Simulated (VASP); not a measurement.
# WC: geometry relaxation (part 2 of 3)

WC (2 atoms in the cell); Kohn-Sham DFT of a periodic cell, PBE, VASP PAW PBE potentials, recommended, no spin polarisation (VASP 6.6.1); cutoff 250 eV, 18×18×14 k-mesh, Gaussian smearing of 0.1 eV. The structure derives from an entry of the Crystallography Open Database.

Geometry of the input (Å; fractional positions):
```
2.8836  -0.0000  -0.0000
-1.4418  2.4972  0.0000
-0.0000  -0.0000  2.8198
W  0.0000  0.0000  0.0000
C  0.6667  0.3333  0.5000
```

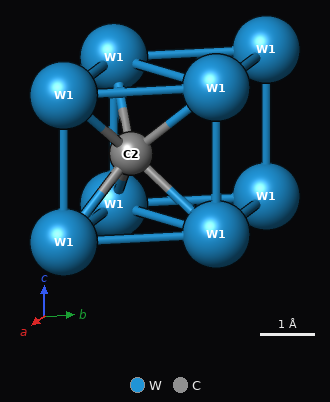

**Figure 1.** The geometry at step 2, counting from 0 (ball-and-stick view of the cell of the calculation, seen slightly off an axis; atoms are numbered from 1 in the order of the input).

Parts of OUTCAR, continued:
```
  FORCE on cell =-STRESS in cart. coord.  units (eV):
  Direction    XX          YY          ZZ          XY          YZ          ZX
  --------------------------------------------------------------------------------------
  -------------------------------------------------------------------------------------
  Total        0.3034780      0.3034780      0.3415541      0.0000000      0.0000000      0.0000000
  in kB       24.1113082     24.1113082     27.1364518      0.0000000      0.0000000      0.0000000
  external PRESSURE =      25.1196894 kB  Pullay stress =       0.0000000 kB

 VOLUME and BASIS-vectors are now :
 -----------------------------------------------------------------------------
  energy-cutoff  :      250.00
  volume of cell :       20.17
      direct lattice vectors                 reciprocal lattice vectors
     2.876666966 -0.000000000  0.000000000     0.347624529  0.200701115 -0.000000000
    -1.438333483  2.491266674 -0.000000000     0.000000000  0.401402231 -0.000000000
     0.000000000  0.000000000  2.813890258     0.000000000  0.000000000  0.355379886

 POSITION                                       TOTAL-FORCE (eV/Angst)
 -----------------------------------------------------------------------------------
      2.87667     -0.00000      0.00000         0.000000      0.000000     -0.000000
      1.43833      0.83042      1.40695        -0.000000     -0.000000      0.000000
 -----------------------------------------------------------------------------------
    total drift:                               -0.000002      0.000001     -0.000000

  FREE ENERGIE OF THE ION-ELECTRON SYSTEM (eV)
  ---------------------------------------------------
  free  energy   TOTEN  =       -22.4599068292 eV

  energy  without entropy=      -22.4587248394  energy(sigma->0) =      -22.45931583

--------------------------------------- Ionic step        3  -------------------------------------------

 number of electron      18.0000022 magnetization

------------------------ aborting loop because EDIFF is reached ----------------------------------------

  FORCE on cell =-STRESS in cart. coord.  units (eV):
  Direction    XX          YY          ZZ          XY          YZ          ZX
  --------------------------------------------------------------------------------------
  -------------------------------------------------------------------------------------
  Total       -0.0039372     -0.0039372      0.0143487     -0.0000000     -0.0000000      0.0000000
  in kB       -0.3111762     -0.3111762      1.1340368     -0.0000000     -0.0000000      0.0000000
  external PRESSURE =       0.1705615 kB  Pullay stress =       0.0000000 kB

 VOLUME and BASIS-vectors are now :
 -----------------------------------------------------------------------------
  energy-cutoff  :      250.00
  volume of cell :       20.27
      direct lattice vectors                 reciprocal lattice vectors
     2.881929513 -0.000000000  0.000000000     0.346989750  0.200334625 -0.000000000
    -1.440964757  2.495824174 -0.000000000     0.000000000  0.400669250 -0.000000000
     0.000000000  0.000000000  2.818378762     0.000000000  0.000000000  0.354813914

 POSITION                                       TOTAL-FORCE (eV/Angst)
 -----------------------------------------------------------------------------------
     -0.00000      0.00000      0.00000        -0.000000      0.000000      0.000000
      1.44096      0.83194      1.40919         0.000000     -0.000000      0.000000
 -----------------------------------------------------------------------------------
    total drift:                               -0.000002      0.000001      0.000000

  FREE ENERGIE OF THE ION-ELECTRON SYSTEM (eV)
  ---------------------------------------------------
  free  energy   TOTEN  =       -22.4607291611 eV

  energy  without entropy=      -22.4595253575  energy(sigma->0) =      -22.46012726

--------------------------------------- Ionic step        4  -------------------------------------------

 number of electron      18.0000022 magnetization

------------------------ aborting loop because EDIFF is reached ----------------------------------------

  FORCE on cell =-STRESS in cart. coord.  units (eV):
  Direction    XX          YY          ZZ          XY          YZ          ZX
  --------------------------------------------------------------------------------------
  -------------------------------------------------------------------------------------
  Total       -0.0040141     -0.0040141      0.0138187     -0.0000000     -0.0000000     -0.0000000
  in kB       -0.3172388     -0.3172388      1.0921113     -0.0000000     -0.0000000     -0.0000000
  external PRESSURE =       0.1525446 kB  Pullay stress =       0.0000000 kB

 VOLUME and BASIS-vectors are now :
 -----------------------------------------------------------------------------
  energy-cutoff  :      250.00
  volume of cell :       20.27
      direct lattice vectors                 reciprocal lattice vectors
     2.881962091 -0.000000000  0.000000000     0.346985827  0.200332360 -0.000000000
    -1.440981046  2.495852388 -0.000000000     0.000000000  0.400664721 -0.000000000
     0.000000000  0.000000000  2.818406548     0.000000000  0.000000000  0.354810416

 POSITION                                       TOTAL-FORCE (eV/Angst)
 -----------------------------------------------------------------------------------
      0.00000      0.00000      0.00000         0.000000     -0.000000      0.000000
      1.44098      0.83195      1.40920        -0.000000      0.000000      0.000000
 -----------------------------------------------------------------------------------
    total drift:                               -0.000002      0.000001      0.000000

  FREE ENERGIE OF THE ION-ELECTRON SYSTEM (eV)
  ---------------------------------------------------
  free  energy   TOTEN  =       -22.4607291285 eV

  energy  without entropy=      -22.4595252686  energy(sigma->0) =      -22.46012720

--------------------------------------- Ionic step        5  -------------------------------------------

 number of electron      18.0000022 magnetization

------------------------ aborting loop because EDIFF is reached ----------------------------------------

  FORCE on cell =-STRESS in cart. coord.  units (eV):
  Direction    XX          YY          ZZ          XY          YZ          ZX
  --------------------------------------------------------------------------------------
  -------------------------------------------------------------------------------------
  Total       -0.0189532     -0.0189532     -0.0011690     -0.0000000     -0.0000000      0.0000000
  in kB       -1.4975877     -1.4975877     -0.0923698     -0.0000000     -0.0000000      0.0000000
  external PRESSURE =      -1.0291817 kB  Pullay stress =       0.0000000 kB

 VOLUME and BASIS-vectors are now :
 -----------------------------------------------------------------------------
  energy-cutoff  :      250.00
  volume of cell :       20.28
      direct lattice vectors                 reciprocal lattice vectors
     2.882171786 -0.000000000  0.000000000     0.346960582  0.200317785 -0.000000000
    -1.441085893  2.496033988 -0.000000000     0.000000000  0.400635570 -0.000000000
     0.000000000  0.000000000  2.818585400     0.000000000  0.000000000  0.354787902

 POSITION                                       TOTAL-FORCE (eV/Angst)
 -----------------------------------------------------------------------------------
      0.00000      0.00000      0.00000         0.000000     -0.000000      0.000000
      1.44109      0.83201      1.40929        -0.000000      0.000000      0.000000
 -----------------------------------------------------------------------------------
    total drift:                               -0.000002      0.000001      0.000000

  FREE ENERGIE OF THE ION-ELECTRON SYSTEM (eV)
  ---------------------------------------------------
  free  energy   TOTEN  =       -22.4607271713 eV

  energy  without entropy=      -22.4595223505  energy(sigma->0) =      -22.46012476

--------------------------------------- Ionic step        6  -------------------------------------------

 number of electron      18.0000022 magnetization

------------------------ aborting loop because EDIFF is reached ----------------------------------------

  FORCE on cell =-STRESS in cart. coord.  units (eV):
  Direction    XX          YY          ZZ          XY          YZ          ZX
  --------------------------------------------------------------------------------------
  -------------------------------------------------------------------------------------
  Total       -0.0087984     -0.0087984      0.0096117     -0.0000000     -0.0000000     -0.0000000
  in kB       -0.6953288     -0.6953288      0.7595994     -0.0000000     -0.0000000     -0.0000000
  external PRESSURE =      -0.2103527 kB  Pullay stress =       0.0000000 kB

 VOLUME and BASIS-vectors are now :
 -----------------------------------------------------------------------------
  energy-cutoff  :      250.00
  volume of cell :       20.27
      direct lattice vectors                 reciprocal lattice vectors
     2.881994018 -0.000000000  0.000000000     0.346981983  0.200330141 -0.000000000
    -1.440997009  2.495880037 -0.000000000     0.000000000  0.400660282 -0.000000000
     0.000000000  0.000000000  2.818433779     0.000000000  0.000000000  0.354806988

 POSITION                                       TOTAL-FORCE (eV/Angst)
 -----------------------------------------------------------------------------------
      0.00000      0.00000      0.00000         0.000000     -0.000000     -0.000000
      1.44100      0.83196      1.40922        -0.000000      0.000000      0.000000
 -----------------------------------------------------------------------------------
    total drift:                               -0.000002      0.000001      0.000000

  FREE ENERGIE OF THE ION-ELECTRON SYSTEM (eV)
  ---------------------------------------------------
  free  energy   TOTEN  =       -22.4607288839 eV

  energy  without entropy=      -22.4595248143  energy(sigma->0) =      -22.46012685

--------------------------------------- Ionic step        7  -------------------------------------------

 number of electron      18.0000022 magnetization

------------------------ aborting loop because EDIFF is reached ----------------------------------------

  FORCE on cell =-STRESS in cart. coord.  units (eV):
  Direction    XX          YY          ZZ          XY          YZ          ZX
  --------------------------------------------------------------------------------------
  -------------------------------------------------------------------------------------
  Total        0.0029241      0.0029241     -0.0171264      0.0000000     -0.0000000      0.0000000
  in kB        0.2310908      0.2310908     -1.3535102      0.0000000     -0.0000000      0.0000000
  external PRESSURE =      -0.2971096 kB  Pullay stress =       0.0000000 kB

 VOLUME and BASIS-vectors are now :
 -----------------------------------------------------------------------------
  energy-cutoff  :      250.00
  volume of cell :       20.27
      direct lattice vectors                 reciprocal lattice vectors
     2.881619953 -0.000000000 -0.000000000     0.347027025  0.200356146 -0.000000000
    -1.440809976  2.495556087 -0.000000000     0.000000000  0.400712292  0.000000000
     0.000000000 -0.000000000  2.819108192     0.000000000  0.000000000  0.354722108

 POSITION                                       TOTAL-FORCE (eV/Angst)
 -----------------------------------------------------------------------------------
      1.44081      2.49556      2.81911         0.000000      0.000000      0.000000
      1.44081      0.83185      1.40955        -0.000000     -0.000000      0.000000
 -----------------------------------------------------------------------------------
    total drift:                               -0.000002      0.000001      0.000000

  FREE ENERGIE OF THE ION-ELECTRON SYSTEM (eV)
  ---------------------------------------------------
  free  energy   TOTEN  =       -22.4607283302 eV

  energy  without entropy=      -22.4595266151  energy(sigma->0) =      -22.46012747

--------------------------------------- Ionic step        8  -------------------------------------------

 number of electron      18.0000022 magnetization

 Free energy of the ion-electron system (eV)
  ---------------------------------------------------
  ext. energy  EPLUGINS =         0.00000000
  ---------------------------------------------------
  free energy    TOTEN  =       -22.46073011 eV

  energy without entropy =      -22.45952687  energy(sigma->0) =      -22.46012849

 E-fermi :  11.4618     XC(G=0): -13.9361

 val. band max:       11.4201490339   @ k =   0.4444   0.0000   0.4286
 cond. band min:      11.4889605101   @ k =   0.3333   0.2222   0.0000
 fundamental gap:      0.0688114762
 Fermi energy:        11.4618024816

 k-point     1 :       0.0000    0.0000    0.0000
  band No.  band energies     occupation
      1     -62.4568      2.00000
      2     -26.4625      2.00000
      3     -26.3469      2.00000
      4     -26.3469      2.00000
      5      -3.3007      2.00000
      6       7.0002      2.00000
      7       8.0138      2.00000
      8       8.0138      2.00000
      9      11.5117      0.48035
     10      14.7978      0.00000
     11      14.7978      0.00000
     12      17.2400      0.00000
     13      17.2400      0.00000

 k-point     2 :       0.0556    0.0000    0.0000
  band No.  band energies     occupation
      1     -62.4545      2.00000
      2     -26.4586      2.00000
      3     -26.3750      2.00000
      4     -26.3532      2.00000
      5      -3.2164      2.00000
      6       7.0341      2.00000
      7       7.8991      2.00000
      8       8.0942      2.00000
      9      11.2613      1.99543
     10      14.7667      0.00000
     11      15.0910      0.00000
     12      17.0830      0.00000
     13      17.1847      0.00000

 k-point     3 :       0.1111    0.0000    0.0000
  band No.  band energies     occupation
      1     -62.4480      2.00000
      2     -26.4559      2.00000
      3     -26.4474      2.00000
      4     -26.3714      2.00000
      5      -2.9708      2.00000
      6       7.0211      2.00000
      7       7.6971      2.00000
      8       8.3309      2.00000
      9      10.7045      2.00000
     10      14.6777      0.00000
     11      15.7738      0.00000
     12      16.6514      0.00000
     13      17.0318      0.00000

 k-point     4 :       0.1667    0.0000    0.0000
  band No.  band energies     occupation
      1     -62.4391      2.00000
      2     -26.5791      2.00000
      3     -26.4311      2.00000
      4     -26.3994      2.00000
      5      -2.5843      2.00000
      6       6.6456      2.00000
      7       7.7765      2.00000
      8       8.6946      2.00000
      9      10.0153      2.00000
     10      14.5451      0.00000
     11      16.0218      0.00000
     12      16.5472      0.00000
     13      16.8037      0.00000

 k-point     5 :       0.2222    0.0000    0.0000
  band No.  band energies     occupation
      1     -62.4277      2.00000
      2     -26.7271      2.00000
      3     -26.4328      2.00000
      4     -26.4110      2.00000
      5      -2.0874      2.00000
      6       6.0879      2.00000
      7       8.0194      2.00000
      8       9.1901      2.00000
      9       9.3584      2.00000
     10      14.3884      0.00000
     11      15.4658      0.00000
     12      16.6097      0.00000
     13      17.2609      0.00000

 [... the levels of 18 k-points are left out ...]

 k-point    24 :       0.3889    0.1111    0.0000
  band No.  band energies     occupation
      1     -62.3893      2.00000
      2     -27.1823      2.00000
      3     -26.6144      2.00000
      4     -26.3384      2.00000
      5       0.1410      2.00000
      6       4.4394      2.00000
      7       7.7447      2.00000
      8       7.8047      2.00000
      9      10.9882      2.00000
     10      13.3174      0.00000
     11      15.1382      0.00000
     12      16.4571      0.00000
     13      19.2482      0.00000

 [... further k-points ...]

------------------------ aborting loop because EDIFF is reached ----------------------------------------

  FORCE on cell =-STRESS in cart. coord.  units (eV):
  Direction    XX          YY          ZZ          XY          YZ          ZX
  --------------------------------------------------------------------------------------
  -------------------------------------------------------------------------------------
  Total       -0.0033377     -0.0033377     -0.0014792     -0.0000000      0.0000000     -0.0000000
  in kB       -0.2637793     -0.2637793     -0.1169040     -0.0000000      0.0000000     -0.0000000
  external PRESSURE =      -0.2148209 kB  Pullay stress =       0.0000000 kB

 VOLUME and BASIS-vectors are now :
 -----------------------------------------------------------------------------
  energy-cutoff  :      250.00
  volume of cell :       20.27
      direct lattice vectors                 reciprocal lattice vectors
     2.881836565 -0.000000000 -0.000000000     0.347000941  0.200341086 -0.000000000
    -1.440918282  2.495743678 -0.000000000     0.000000000  0.400682173  0.000000000
     0.000000000 -0.000000000  2.818717656     0.000000000  0.000000000  0.354771255

 POSITION                                       TOTAL-FORCE (eV/Angst)
 -----------------------------------------------------------------------------------
      0.00000      0.00000      0.00000         0.000000     -0.000000     -0.000000
      1.44092      0.83191      1.40936        -0.000000      0.000000      0.000000
 -----------------------------------------------------------------------------------
    total drift:                               -0.000002      0.000001      0.000000

  FREE ENERGIE OF THE ION-ELECTRON SYSTEM (eV)
  ---------------------------------------------------
  free  energy   TOTEN  =       -22.4607301129 eV

  energy  without entropy=      -22.4595268681  energy(sigma->0) =      -22.46012849

 reached required accuracy - stopping structural energy minimisation
```

CONTCAR:
```
WC
   1.00000000000000
     2.8818365646324668   -0.0000000000000345   -0.0000000000000000
    -1.4409182822662931    2.4957436783434344   -0.0000000000000000
     0.0000000000000000   -0.0000000000000000    2.8187176561303455
  W               C
     1     1
Direct
     0.0000000000000000    0.0000000000000000    0.0000000000000000
     0.6666666699999979    0.3333333300000021    0.5000000000000000

  0.00000000E+00  0.00000000E+00  0.00000000E+00
  0.00000000E+00  0.00000000E+00  0.00000000E+00
```

Trajectory as extended XYZ (Å, eV, eV/Å), 8 frames, from step=0 to step=7:
```
2
Lattice="2.8836 0.0000 0.0000 -1.4418 2.4972 0.0000 0.0000 0.0000 2.8198" Properties=species:S:1:pos:R:3:forces:R:3 step=0 energy=-22.46065
W     0.0000    0.0000    0.0000    0.0000   0.0000   0.0000
C     1.4418    0.8324    1.4099    0.0000   0.0000   0.0000
2
Lattice="2.8767 -0.0000 0.0000 -1.4383 2.4913 -0.0000 0.0000 0.0000 2.8139" Properties=species:S:1:pos:R:3:forces:R:3 step=1 energy=-22.45991
W     2.8767    0.0000    0.0000    0.0000   0.0000   0.0000
C     1.4383    0.8304    1.4069    0.0000   0.0000   0.0000
2
Lattice="2.8819 -0.0000 0.0000 -1.4410 2.4958 -0.0000 0.0000 0.0000 2.8184" Properties=species:S:1:pos:R:3:forces:R:3 step=2 energy=-22.46073
W     0.0000    0.0000    0.0000    0.0000   0.0000   0.0000
C     1.4410    0.8319    1.4092    0.0000   0.0000   0.0000
2
Lattice="2.8820 -0.0000 0.0000 -1.4410 2.4959 -0.0000 0.0000 0.0000 2.8184" Properties=species:S:1:pos:R:3:forces:R:3 step=3 energy=-22.46073
W     0.0000    0.0000    0.0000    0.0000   0.0000   0.0000
C     1.4410    0.8320    1.4092    0.0000   0.0000   0.0000
2
Lattice="2.8822 -0.0000 0.0000 -1.4411 2.4960 -0.0000 0.0000 0.0000 2.8186" Properties=species:S:1:pos:R:3:forces:R:3 step=4 energy=-22.46073
W     0.0000    0.0000    0.0000    0.0000   0.0000   0.0000
C     1.4411    0.8320    1.4093    0.0000   0.0000   0.0000
```

(Continued in part 3 of 3.)

The PBE cell relaxation behind this (2 atoms in its input) needed 49 s (wall time) on one MPI rank of Intel Xeon Platinum 8488C (Sapphire Rapids). Launch command: `mpirun -np 1 vasp_std > vasp.out`. The host was shared with other jobs, which can slow a run.

Refining the calculation:

There is a fault in the input of the VASP run above. ENCUT = 250 eV lies below the default cutoff (ENMAX) of the C potential. An incomplete basis shows most in the stress, where it acts as a false pressure (Pulay stress), and so also in a relaxed cell. The usual choice for stresses is about 1.3 times the largest ENMAX.

The run was repeated with this line in the INCAR, and nothing else changed:

```
ENCUT = 520
```

|  | first run | second run |
| --- | --- | --- |
| relaxed volume per atom (Å³) | 10.14 | 10.55 |
| relaxed length of the first cell vector (Å) | 2.882 | 2.924 |
| relaxed length of the third cell vector (Å) | 2.819 | 2.850 |

With the change the relaxed volume per atom grows by 0.41 Å³ (4.0 %). As far as this setting goes, the second run's values are the better ones. The other settings and the input cell are as before, and weren't tested.

Both runs used VASP 6.6.1, the later one in a build with local bug fixes that don't change this comparison. The second took 6.2 min on one core of an Intel Xeon Platinum 8375C, on a shared host.
